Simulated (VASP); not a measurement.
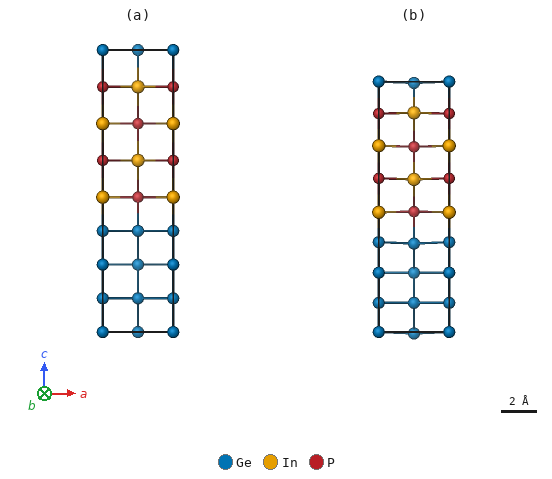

The structure of an interface cell of composition InGe2P before (left) and after (right) a relaxation, at one scale.

The picture is a ball-and-stick view of the cell of the calculation, seen along the b axis.

The run lets the atoms and part of the cell move.

All numbers below come from Kohn-Sham DFT of a periodic cell, LDA, VASP PAW LDA potentials, recommended (VASP).

Input file:
```
PREC = Accurate
ENCUT = 220
EDIFF = 1E-6
ISMEAR = 0
SIGMA = 0.05
LREAL = False
LASPH = True
NELM = 60
ALGO = Normal
ISIF = 3
LWAVE = False
LCHARG = False
GGA = CA
IBRION = 2
NSW = 60
EDIFFG = -0.02
LATTICE_CONSTRAINTS = .FALSE. .FALSE. .TRUE.
KPAR = 2
```

Run as
```bash
cat potpaw_LDA.64/Ge_d/POTCAR potpaw_LDA.64/In_d/POTCAR potpaw_LDA.64/P/POTCAR > POTCAR
mpirun -np 8 vasp_std > vasp.out
```

> Describe what moved and what it gained.

The largest moves relative to the cell, 0.30 Å, are those of Ge atoms. By element the largest moves are Ge 0.30 Å, In 0.26 Å, P 0.16 Å. The volume changes by −11.2 %, with a unchanged at 4.094 Å, b unchanged at 5.789 Å, c 16.383 → 14.551 Å (−11.2 %). Among the contacts that change: Ge–P 2.581 → 2.291 Å, Ge–P 2.436 → 2.291 Å, In–P 2.581 → 2.450 Å, Ge–Ge 2.507 → 2.378 Å. Bond angles that change, for instance: Ge–Ge–In 109.4° → 90.6°, Ge–Ge–In 107.1° → 90.5°, Ge–Ge–Ge 107.1° → 91.0°. The energy falls by 4.427 eV per cell of the calculation in 51 geometry steps. The largest force component goes from 1.2 to 0.016 eV/Å. The pressure goes from −33.93 to −13.13 GPa. At step 1 the optimiser overshot: the energy rose above the start, and later steps came back. The volume changes by over a tenth within one run on a fixed set of plane waves, so the end point should be relaxed again from the new cell.

Run time: the LDA cell relaxation behind this (16 atoms in its input) needed 3.5 min (wall time) on 8 MPI ranks of Intel Xeon Platinum 8559C (Emerald Rapids). The host was shared with other jobs.

A closer look at the VASP input:

There is a fault in the input of the VASP run above. ENCUT = 220 eV lies below the default cutoff (ENMAX) of the Ge_d potential. An incomplete basis shows most in the stress, where it acts as a false pressure (Pulay stress), and so also in a relaxed cell. The usual choice for stresses is about 1.3 times the largest ENMAX.

So the calculation was run again with this line in the INCAR, and nothing else changed:

```
ENCUT = 410
```

|  | first run | second run |
| --- | --- | --- |
| relaxed volume per atom (Å³) | 21.55 | 24.00 |
| relaxed length of the third cell vector (Å) | 14.551 | 16.201 |

With the change the relaxed volume per atom grows by 2.45 Å³ (11 %). As far as this setting goes, the second run's values are the better ones. The other settings and the input cell are as before, and weren't tested. Both runs hold part of the cell fixed (LATTICE_CONSTRAINTS).

Both runs used VASP 6.6.1, the later one in a build with local bug fixes that don't change this comparison. The second took 26 min on one core of an Intel Xeon 6975P-C, on a shared host.
